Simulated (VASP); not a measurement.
System: WSe₂, space group P6_3/mmc (No. 194), 6 atoms in the cell; a = 3.281 Å, c = 12.792 Å (hexagonal axes). Starting point: PBE, VASP PAW PBE potentials, release 64 (W_sv_GW, Se_GW), no spin polarisation, no spin-orbit coupling, 6×6×1 k mesh, 500 eV cutoff, Gaussian smearing of 0.01 eV (VASP 6.6.1). Many-body step: G0W0 with GW iterations 1, cutoff of the response function 150 eV, frequency points 48 and empty bands 456.

In PBE the smallest gap over these k points is 0.89 eV, with direct gaps of 1.56 eV at K, 1.99 eV at (0.17, 0.17, 0.00) and 2.62 eV at Γ.

### What does G0W0 give?

Over the k points that were corrected, the smallest gap goes from 0.89 eV in PBE (Γ to (0.17, 0.17, 0.00)) to 1.31 eV in G0W0 (Γ to (0.17, 0.17, 0.00)), a change of +0.42 eV (+48 %). Counted from the valence top, the lowest empty level moves by +0.54 eV at K, +0.42 eV at (0.17, 0.17, 0.00) and +0.52 eV at Γ; over the 7 points that were corrected the shifts run from +0.42 to +0.66 eV: a spread of 0.24 eV on a mean of 0.51 eV, so one scissor shift doesn't describe this level. The top filled level also moves against the valence top, by −0.35 eV at M. The quasiparticle weight (renormalisation factor) lies between 0.76 and 0.78 for the top filled and first empty levels.

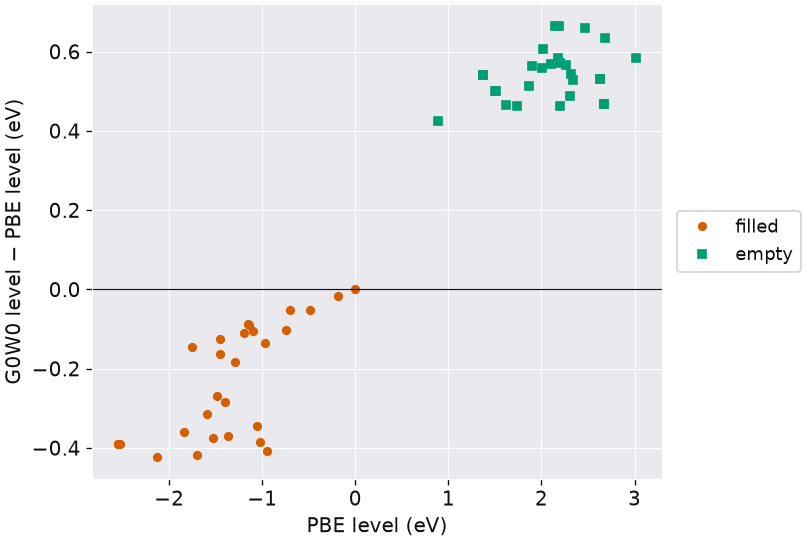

Change of each level from PBE to G0W0 against its PBE energy, both sets counted from their own valence top.

| k point | PBE direct gap (eV) | G0W0 direct gap (eV) |
| --- | --- | --- |
| K | 1.56 | 2.11 |
| (0.17, 0.17, 0.00) | 1.99 | 2.52 |
| Γ | 2.62 | 3.14 |

The k mesh is coarse (spacing up to 0.49 Å⁻¹), so the values aren't converged. Bands, screening cutoff and mesh are small and nothing is extrapolated, so the quasiparticle values aren't converged. An odd mesh through Γ misses points on the zone boundary, where band edges often lie. Spin-orbit coupling is left out, which matters for W and Se. The cell was derived from a database entry in an earlier step, so it needn't be the measured one.

The VASP run behind this (6 atoms in its input) took 11 min on 4 MPI ranks of AMD EPYC 9R45 (Zen 5). The command was `mpirun -np 4 vasp_std > vasp.out`. The host was shared with other jobs.

Checking the settings:

The output of the VASP run above holds a warning:

```
Automatic setting of frequency mesh for GW failed. Frequency mesh
properly not suitable for determining QP energies. Consider
increasing number of kpoints.
```

The frequency grid, with NOMEGA = 48 and OMEGAMAX left to VASP, is too coarse for a Kohn–Sham gap of 0.89 eV. By default VASP stretches the grid to reach the deepest valence level, and W_sv_GW holds deep semicore states, so few points are left for the transitions near the gap. The warning speaks of k-points, but it appears when OMEGAMAX/NOMEGA is more than about half the Kohn–Sham gap, and a denser frequency grid ends it on the same k mesh.

The run was repeated with these lines in the INCAR, and nothing else changed:

```
NOMEGA = 96
OMEGAMAX = 30
```

The warning no longer appears. A third run, with NOMEGA = 192, tests whether that is enough.

|  | first run | second run | third run |
| --- | --- | --- | --- |
| quasiparticle gap (eV) | 1.32 | 1.18 | 1.16 |
| least direct quasiparticle gap (eV) | 2.11 | 1.97 | 1.97 |

The coarse grid made the gap 0.14 eV wider than the second run's. Refining further moves it by only 0.02 eV, so about 1.16 eV is the value to keep from these settings. The k mesh, the bands and the response cutoff are unchanged, so this says nothing about their convergence.

All runs used VASP 6.6.1, the later ones in a build with local bug fixes that don't change this comparison. The second took 59 min on one core of an Intel Xeon Platinum 8375C, on a shared host.
